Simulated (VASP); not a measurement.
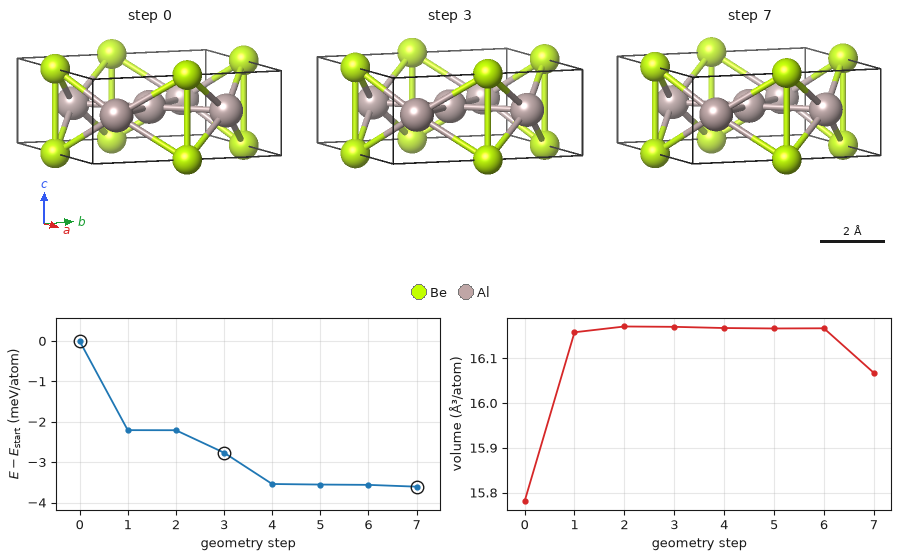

Frames of a relaxation of solid Be₂Al₅ (a generated structure, set up in P4/mmm), marked on the history of the run. The picture is a ball-and-stick view of the cell of the calculation, seen slightly off an axis.

The run lets cell and atoms move.

Computed with Kohn-Sham DFT of a periodic cell, RPBE, VASP PAW PBE potentials, recommended in VASP 6.6.1.

The input:
```
ALGO = Normal
EDIFF = 1E-6
EDIFFG = -0.02
ENCUT = 600
GGA = RP
IBRION = 2
ISIF = 3
ISMEAR = -1
LASPH = T
LCHARG = F
LREAL = F
LWAVE = F
NELM = 80
NSW = 60
PREC = Accurate
SIGMA = 0.05
```

Command:
```bash
cat potpaw_PBE.64/Be/POTCAR potpaw_PBE.64/Al/POTCAR > POTCAR
mpirun -np 1 vasp_std > vasp.out
```

What happens along the run?

Answer. The largest moves relative to the cell, 0.008 Å, are those of Al atoms. Be stays in place. The volume changes by +1.8 %, with a = b 6.411 → 6.393 Å (−0.3 %), c 2.688 → 2.752 Å (+2.4 %). Some distances before and after: Al–Al 2.688 → 2.752 Å, Be–Be 2.688 → 2.752 Å, Al–Al 2.684 → 2.665 Å, Al–Be 2.661 → 2.673 Å. The space group stays P4/mmm (No. 123). After 7 geometry steps the energy has fallen by 3.6 meV per atom. Largest force component: 0.032 eV/Å at the start, 0.0017 eV/Å at the end. The pressure goes from 1.66 to 0.14 GPa. From step 0 to 3: volume +2.5 %, energy −2.8 meV per atom. From step 3 to 7: volume −0.6 %, energy −0.8 meV per atom.

```
step  E − E(0), meV/atom  largest force component, eV/Å  pressure, GPa  volume, Å³/atom
   0                0.00                         0.0322           1.66           15.781
   1               -2.21                         0.0227          -0.13           16.158
   2               -2.21                         0.0223          -0.19           16.171
   3               -2.76                         0.0189          -0.26           16.170
   4               -3.54                         0.0021          -0.29           16.168
   5               -3.55                         0.0040          -0.28           16.167
   6               -3.56                         0.0015          -0.29           16.167
   7               -3.61                         0.0017           0.14           16.068
```

Timing: the RPBE cell relaxation behind this (7 atoms in its input) needed 39 s on one MPI rank of Intel Xeon 6975P-C (Granite Rapids). The host was shared with other jobs, which can slow a run.

Refining the calculation:

The output of the VASP run above holds a warning:

```
Your highest band is occupied at some k-points! Unless you are
performing a calculation for an insulator or semiconductor, without
unoccupied bands, you have included TOO FEW BANDS!! Please increase
the parameter NBANDS in file INCAR to ensure that the highest band
is unoccupied at all k-points. It is always recommended to include
a few unoccupied bands to accelerate the convergence of
molecular-dynamics runs (even for insulators or semiconductors),
since the presence of unoccupied bands improves wavefunction
prediction and helps to suppress 'band-crossings'.
```

With 13 bands the highest one wasn't always empty. A run without an empty band can't tell whether further states should be occupied, and if they should, its results are off.

So the calculation was run again with this line in the INCAR, and nothing else changed:

```
NBANDS = 19
```

The warning no longer appears.

|  | first run | second run |
| --- | --- | --- |
| relaxed volume per atom (Å³) | 16.07 | 16.07 |
| relaxed length of the first cell vector (Å) | 6.393 | 6.393 |
| relaxed length of the third cell vector (Å) | 2.752 | 2.752 |

Here the values hardly move, which could only be known by checking.

Both runs used VASP 6.6.1, the later one in a build with local bug fixes. The second took 60 s on one core of an Intel Xeon 6975P-C, on a shared host.
